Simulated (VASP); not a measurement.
# Geometry relaxation of Re (part 2 of 2)

The same run, continued: Re (interface cell, 8 atoms in the cell); Kohn-Sham DFT of a periodic cell, PBE, VASP PAW PBE potentials, recommended, no spin polarisation (VASP 6.6.1); cutoff 520 eV, 19×19×5 k-mesh, methfessel-paxton of 0.1 eV. 

Geometry of the input (Å; fractional positions):
```
2.7758  -0.0000  0.0000
-1.3879  2.4039  0.0000
0.0000  0.0000  17.9017
Re 0.0000  0.0000  0.0000
Re 0.3333  0.6667  0.1250
Re 0.0000  0.0000  0.2500
Re 0.3333  0.6667  0.3750
Re 0.6667  0.3333  0.5000
Re 0.3333  0.6667  0.6250
Re 0.6667  0.3333  0.7500
Re 0.3333  0.6667  0.8750
```

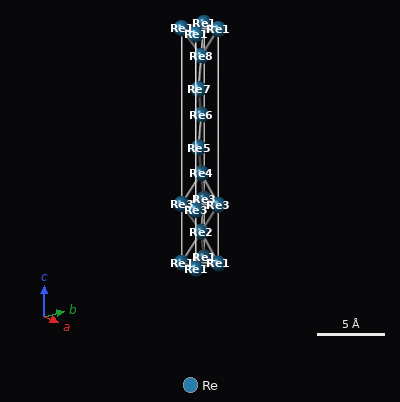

The starting structure (ball-and-stick view of the cell of the calculation, seen slightly off an axis; atoms are numbered from 1 in the order of the input). An atom can appear more than once, as a periodic image.

Parts of OUTCAR, continued:
```
 Following reciprocal coordinates:
            Coordinates               Weight
  0.000000  0.000000  0.000000      1.000000
  0.052632  0.000000  0.000000      6.000000
  0.105263  0.000000  0.000000      6.000000
  0.157895  0.000000  0.000000      6.000000
  0.210526  0.000000  0.000000      6.000000
  0.263158  0.000000  0.000000      6.000000
  0.315789  0.000000  0.000000      6.000000
  0.368421  0.000000  0.000000      6.000000
  0.421053  0.000000  0.000000      6.000000
  0.473684  0.000000  0.000000      6.000000
  0.052632  0.052632  0.000000      6.000000
  0.105263  0.052632  0.000000     12.000000
  0.157895  0.052632  0.000000     12.000000
  0.210526  0.052632  0.000000     12.000000
  0.263158  0.052632  0.000000     12.000000
  0.315789  0.052632  0.000000     12.000000
  0.368421  0.052632  0.000000     12.000000
  0.421053  0.052632  0.000000     12.000000
  0.473684  0.052632  0.000000      6.000000
  0.105263  0.105263  0.000000      6.000000
  0.157895  0.105263  0.000000     12.000000
  0.210526  0.105263  0.000000     12.000000
  0.263158  0.105263  0.000000     12.000000
  0.315789  0.105263  0.000000     12.000000
 [... further k-points ...]
   k-points           NKPTS =    120   k-points in BZ     NKDIM =    120   number of bands    NBANDS=     33
   number of dos      NEDOS =    301   number of ions     NIONS =      8
   total plane-waves  NPLWV =  80640
   dimension x,y,z NGX =    24 NGY =   24 NGZ =  140
   dimension x,y,z NGXF=    48 NGYF=   48 NGZF=  280
   ions per type =               8
   NGX,Y,Z   is equivalent  to a cutoff of  14.37, 14.37, 13.00 a.u.
   NGXF,Y,Z  is equivalent  to a cutoff of  28.75, 28.75, 26.00 a.u.
 SYSTEM =  unknown system
   PREC   = accura    normal or accurate (medium, high low for compatibility)
   ISTART =      0    job   : 0-new  1-cont  2-samecut
   ICHARG =      2    charge: 1-file 2-atom 10-const
   ISPIN  =      1    spin polarized calculation?
   LNONCOLLINEAR =      F non collinear calculations
   LSORBIT =      F    spin-orbit coupling
   LASPH  =      T    aspherical Exc in radial PAW
   ENCUT  =  520.0 eV  38.22 Ry    6.18 a.u.   5.16  5.16 33.29*2*pi/ulx,y,z
   NELM   =    120;   NELMIN=  2; NELMDL= -5     # of ELM steps
   EDIFF  = 0.1E-06   stopping-criterion for ELM
   LREAL  =      F    real-space projection
   EDIFFG = -.1E-01   stopping-criterion for IOM
   NSW    =     90    number of steps for IOM
   IBRION =      2    ionic relax: 0-MD 1-quasi-New 2-CG
   NFREE  =      1    steps in history (QN), initial steepest desc. (CG)
   ISIF   =      2    stress and relaxation
   ISYM   =      2    0-nonsym 1-usesym 2-fastsym
   POTIM  = 0.5000    time-step for ionic-motion
   TEBEG  =    0.0;   TEEND  =   0.0 temperature during run
   PSTRESS=    0.0 pullay stress
   NELECT =      56.0000    total number of electrons
   NUPDOWN=      -1.0000    fix difference up-down
   EMIN   =  10.00;   EMAX   =-10.00  energy-range for DOS
   EFERMI =   0.00;   METHOD = LEGACY
   ISMEAR =     1;   SIGMA  =   0.10  broadening in eV -4-tet -1-fermi 0-gaus
   EFERMI_NEDOS =   21; number of points for ismear=-14 and -15
   IALGO  =     38    algorithm
   IMIX   =      4    mixing-type and parameters
     AMIX     =   0.40;   BMIX     =  1.00
     AMIX_MAG =   1.60;   BMIX_MAG =  1.00
  volume/ion in A,a.u.               =      14.93       100.76
  Fermi-wavevector in a.u.,A,eV,Ry     =   1.271768  2.403293 22.005982  1.617394
  Thomas-Fermi vector in A             =   2.404683
   LORBIT       =      0    0 simple, 1 ext, 2 COOP (PROOUT), +10 PAW based schemes
   GGA     = PE    functional components
   LHFCALC =     F    Hartree Fock is set to
   AEXX    =    0.0000 exact exchange contribution
   IVDW    =     0    specifies the selected vdW correction
   LEPSILON=     F    determine dielectric tensor
   LRPA    =     F    only Hartree local field effects (RPA)
 conjugate gradient relaxation of ions
 non-spin polarized calculation
 Methfessel and Paxton  Order N= 1 SIGMA  =   0.10
  energy-cutoff  :      520.00
  volume of cell :      119.45
 maximum number of plane-waves:      3240
 NGX is ok and might be reduce to    24
   NGX = 11   NGY = 11   NGZ = 67

 number of electron      55.9999998 magnetization

 Free energy of the ion-electron system (eV)
  ---------------------------------------------------
  ext. energy  EPLUGINS =         0.00000000
  ---------------------------------------------------
  free energy    TOTEN  =       -99.37468378 eV

  energy without entropy =      -99.37552815  energy(sigma->0) =      -99.37496523

 E-fermi :   7.7573     XC(G=0): -13.6495

 val. band max:        7.7537895562   @ k =   0.4737   0.0526   0.2000
 cond. band min:       7.7642558113   @ k =   0.3158   0.2632   0.0000
 fundamental gap:      0.0104662551
 Fermi energy:         7.7572974479

 k-point     1 :       0.0000    0.0000    0.0000
  band No.  band energies     occupation
      1      -2.0607      2.00000
      2      -1.3851      2.00000
      3      -1.3220      2.00000
      4       0.2495      2.00000
      5       0.2901      2.00000
      6       1.1416      2.00000
      7       1.1859      2.00000
      8       1.2005      2.00000
      9       5.3386      2.00000
     10       5.3889      2.00000
     11       5.7803      2.00000
     12       5.7986      2.00000
     13       5.8768      2.00000
     14       5.8768      2.00000
     15       5.9348      2.00000
     16       5.9348      2.00000
     17       6.0480      2.00000
     18       6.0480      2.00000
     19       6.1441      2.00000
     20       6.1441      2.00000
     21       6.1988      2.00000
     22       6.2622      2.00000
     23       6.2622      2.00000
     24       6.2998      2.00000
     25       6.2998      2.00000
     26       6.6783      2.00000
     27       6.7228      2.00000
     28       6.7417      2.00000
     29       6.7417      2.00000
     30       6.8103      2.00000
     31       6.8103      2.00000
     32       8.2019     -0.00000
     33       8.2052     -0.00000

 k-point     2 :       0.0526    0.0000    0.0000
  band No.  band energies     occupation
      1      -1.9487      2.00000
      2      -1.2786      2.00000
      3      -1.2157      2.00000
      4       0.3547      2.00000
      5       0.3948      2.00000
      6       1.2546      2.00000
      7       1.2971      2.00000
      8       1.3071      2.00000
      9       5.1856      2.00000
     10       5.2768      2.00000
     11       5.6273      2.00000
     12       5.7731      2.00000
     13       5.7827      2.00000
     14       5.8409      2.00000
     15       5.9199      2.00000
     16       5.9632      2.00000
     17       5.9796      2.00000
     18       6.0104      2.00000
     19       6.0497      2.00000
     20       6.1428      2.00000
     21       6.2381      2.00000
     22       6.3222      2.00000
     23       6.3357      2.00000
     24       6.3835      2.00000
     25       6.3970      2.00000
     26       6.4336      2.00000
     27       6.6491      2.00000
     28       6.7059      2.00000
     29       6.8304      2.00000
     30       6.9026      2.00000
     31       6.9949      2.00000
     32       7.8424     -0.00412
     33       8.0836     -0.00004

 k-point     3 :       0.1053    0.0000    0.0000
  band No.  band energies     occupation
      1      -1.6212      2.00000
      2      -0.9700      2.00000
      3      -0.9077      2.00000
      4       0.6530      2.00000
      5       0.6914      2.00000
      6       1.5783      2.00000
      7       1.6068      2.00000
      8       1.6174      2.00000
      9       4.8494      2.00000
     10       4.9950      2.00000
     11       5.2534      2.00000
     12       5.4950      2.00000
     13       5.5161      2.00000
     14       5.5256      2.00000
     15       5.6298      2.00000
     16       5.6348      2.00000
     17       5.7854      2.00000
     18       6.2108      2.00000
     19       6.2221      2.00000
     20       6.2947      2.00000
     21       6.3791      2.00000
     22       6.3875      2.00000
     23       6.4175      2.00000
     24       6.4454      2.00000
     25       6.5161      2.00000
     26       6.5323      2.00000
     27       6.6280      2.00000
     28       6.7765      2.00000
     29       7.0339      2.00000
     30       7.0890      2.00000
     31       7.1508      2.00000
     32       7.1768      2.00000
     33       7.8267      0.08455

 k-point     4 :       0.1579    0.0000    0.0000
  band No.  band energies     occupation
      1      -1.1045      2.00000
      2      -0.4941      2.00000
      3      -0.4328      2.00000
      4       1.0835      2.00000
      5       1.1181      2.00000
      6       2.0371      2.00000
      7       2.0572      2.00000
      8       2.0875      2.00000
      9       4.4777      2.00000
     10       4.6348      2.00000
     11       4.7572      2.00000
     12       4.9075      2.00000
     13       5.0804      2.00000
     14       5.1448      2.00000
     15       5.2950      2.00000
     16       5.3534      2.00000
     17       5.6490      2.00000
     18       5.9381      2.00000
     19       6.0894      2.00000
     20       6.1895      2.00000
     21       6.4695      2.00000
     22       6.5118      2.00000
     23       6.5613      2.00000
     24       6.7049      2.00000
     25       6.7481      2.00000
     26       6.7955      2.00000
     27       6.8263      2.00000
     28       6.9510      2.00000
     29       6.9725      2.00000
     30       7.2544      2.00000
     31       7.4977      2.00149
     32       7.6079      2.05584
     33       7.6208      2.06597

 k-point     5 :       0.2105    0.0000    0.0000
  band No.  band energies     occupation
      1      -0.4468      2.00000
      2       0.0831      2.00000
      3       0.1435      2.00000
      4       1.5170      2.00000
      5       1.5451      2.00000
      6       2.4352      2.00000
      7       2.5526      2.00000
      8       2.5729      2.00000
      9       4.0965      2.00000
     10       4.1705      2.00000
     11       4.3869      2.00000
     12       4.4036      2.00000
     13       4.7771      2.00000
     14       4.7839      2.00000
     15       5.0228      2.00000
     16       5.1689      2.00000
     17       5.1930      2.00000
     18       5.7377      2.00000
     19       5.8359      2.00000
     20       5.9812      2.00000
     21       6.5002      2.00000
     22       6.5289      2.00000
     23       6.5958      2.00000
     24       6.7153      2.00000
     25       6.7415      2.00000
     26       7.0114      2.00000
     27       7.1687      2.00000
     28       7.2733      2.00000
     29       7.3178      2.00000
     30       7.5971      2.04598
     31       7.7654      0.86317
     32       7.8658     -0.06371
     33       8.0512     -0.00026

 [... the levels of 18 k-points are left out ...]

 k-point    24 :       0.3158    0.1053    0.0000
  band No.  band energies     occupation
      1       1.5600      2.00000
      2       1.5926      2.00000
      3       1.8443      2.00000
      4       1.9557      2.00000
      5       2.0929      2.00000
      6       2.5240      2.00000
      7       2.5721      2.00000
      8       2.8479      2.00000
      9       3.0632      2.00000
     10       3.3665      2.00000
     11       3.5381      2.00000
     12       3.9369      2.00000
     13       3.9567      2.00000
     14       4.5476      2.00000
     15       4.7044      2.00000
     16       5.2579      2.00000
     17       5.6426      2.00000
     18       5.8524      2.00000
     19       5.8529      2.00000
     20       5.9803      2.00000
     21       6.4774      2.00000
     22       6.5530      2.00000
     23       6.6375      2.00000
     24       6.8702      2.00000
     25       6.9233      2.00000
     26       7.0421      2.00000
     27       7.1062      2.00000
     28       7.9810     -0.00692
     29       8.2210     -0.00000
     30       9.3754     -0.00000
     31       9.4538     -0.00000
     32       9.5896     -0.00000
     33      10.0829      0.00000

 [... further k-points ...]

------------------------ aborting loop because EDIFF is reached ----------------------------------------

  FORCE on cell =-STRESS in cart. coord.  units (eV):
  Direction    XX          YY          ZZ          XY          YZ          ZX
  --------------------------------------------------------------------------------------
  -------------------------------------------------------------------------------------
  Total       -0.1581411     -0.1581411      0.0806353     -0.0000000      0.0000000      0.0000000
  in kB       -2.1211270     -2.1211270      1.0815515     -0.0000000      0.0000000      0.0000000
  external PRESSURE =      -1.0535675 kB  Pullay stress =       0.0000000 kB

 VOLUME and BASIS-vectors are now :
 -----------------------------------------------------------------------------
  energy-cutoff  :      520.00
  volume of cell :      119.45
      direct lattice vectors                 reciprocal lattice vectors
     2.775763160  0.000000000  0.000000000     0.360261284  0.207996951  0.000000000
    -1.387881580  2.403881390  0.000000000     0.000000000  0.415993902  0.000000000
     0.000000000  0.000000000 17.901660940     0.000000000  0.000000000  0.055860738

 POSITION                                       TOTAL-FORCE (eV/Angst)
 -----------------------------------------------------------------------------------
      0.00000      0.00000      0.00000        -0.000000      0.000000      0.005321
     -0.00000      1.60259      2.23771        -0.000000      0.000000     -0.000000
      0.00000      0.00000      4.47542         0.000000      0.000000     -0.005321
     -0.00000      1.60259      6.71312         0.000000      0.000000     -0.000000
      1.38788      0.80129      8.95083         0.000000     -0.000000      0.005321
     -0.00000      1.60259     11.18854         0.000000     -0.000000     -0.000000
      1.38788      0.80129     13.42625         0.000000      0.000000     -0.005321
     -0.00000      1.60259     15.66395        -0.000000     -0.000000     -0.000000
 -----------------------------------------------------------------------------------
    total drift:                                0.000086     -0.000050      0.000000

  FREE ENERGIE OF THE ION-ELECTRON SYSTEM (eV)
  ---------------------------------------------------
  free  energy   TOTEN  =       -99.3746837754 eV

  energy  without entropy=      -99.3755281491  energy(sigma->0) =      -99.37496523

 reached required accuracy - stopping structural energy minimisation
```

CONTCAR:
```
Re
   1.00000000000000
     2.7757631599999999    0.0000000000000000    0.0000000000000000
    -1.3878815799999999    2.4038813900000000    0.0000000000000000
     0.0000000000000000    0.0000000000000000   17.9016609399999993
  Re
     8
Direct
     0.0000000000000000    0.0000000000000000    0.0000000000000000
     0.3333330000000032    0.6666669999999968    0.1250000000000000
     0.0000000000000000    0.0000000000000000    0.2500000000000000
     0.3333330000000032    0.6666669999999968    0.3750000000000000
     0.6666669999999968    0.3333330000000032    0.5000000000000000
     0.3333330000000032    0.6666669999999968    0.6250000000000000
     0.6666669999999968    0.3333330000000032    0.7500000000000000
     0.3333330000000032    0.6666669999999968    0.8750000000000000

  0.00000000E+00  0.00000000E+00  0.00000000E+00
  0.00000000E+00  0.00000000E+00  0.00000000E+00
  0.00000000E+00  0.00000000E+00  0.00000000E+00
  0.00000000E+00  0.00000000E+00  0.00000000E+00
  0.00000000E+00  0.00000000E+00  0.00000000E+00
  0.00000000E+00  0.00000000E+00  0.00000000E+00
  0.00000000E+00  0.00000000E+00  0.00000000E+00
  0.00000000E+00  0.00000000E+00  0.00000000E+00
```

Key numbers:

- outcome: converged
- electrons treated: 56
- free energy: −99.3747 eV
- gap on the k-point mesh: none (metallic)
- final volume: 119.45 Å³
- largest force (length of the vector): 0.005 eV/Å
- wall time: 20 min (CPU time 40 min)
- peak memory: 0.52 GiB

Remarks:

Spin–orbit coupling is left out, which matters for Re.

Hardware used: 2 MPI ranks of Intel Xeon 6975P-C (Granite Rapids). The host was shared with other jobs.

Refining the calculation:

There is a warning in the output of the VASP run above:

```
Your highest band is occupied at some k-points! Unless you are
performing a calculation for an insulator or semiconductor, without
unoccupied bands, you have included TOO FEW BANDS!! Please increase
the parameter NBANDS in file INCAR to ensure that the highest band
is unoccupied at all k-points. It is always recommended to include
a few unoccupied bands to accelerate the convergence of
molecular-dynamics runs (even for insulators or semiconductors),
since the presence of unoccupied bands improves wavefunction
prediction and helps to suppress 'band-crossings'.
```

With 33 bands the highest one wasn't always empty. A run without an empty band can't tell whether further states should be occupied, and if they should, its results are off.

So the calculation was run again with this line in the INCAR, all else as before:

```
NBANDS = 47
```

The warning no longer appears.

|  | first run | second run |
| --- | --- | --- |
| energy per atom, σ → 0 (eV) | -12.4219 | -12.4220 |
| pressure (GPa) | -0.11 | -0.11 |

Here the values hardly move, which could only be known by checking.

Both runs used VASP 6.6.1, the later one in a build with local bug fixes. The second took 25 min on one core of an Intel Xeon Platinum 8375C, on a shared host.

The calculation was started with:

```sh
cat potpaw_PBE.64/Re/POTCAR > POTCAR
mpirun -np 2 vasp_std > vasp.out
```
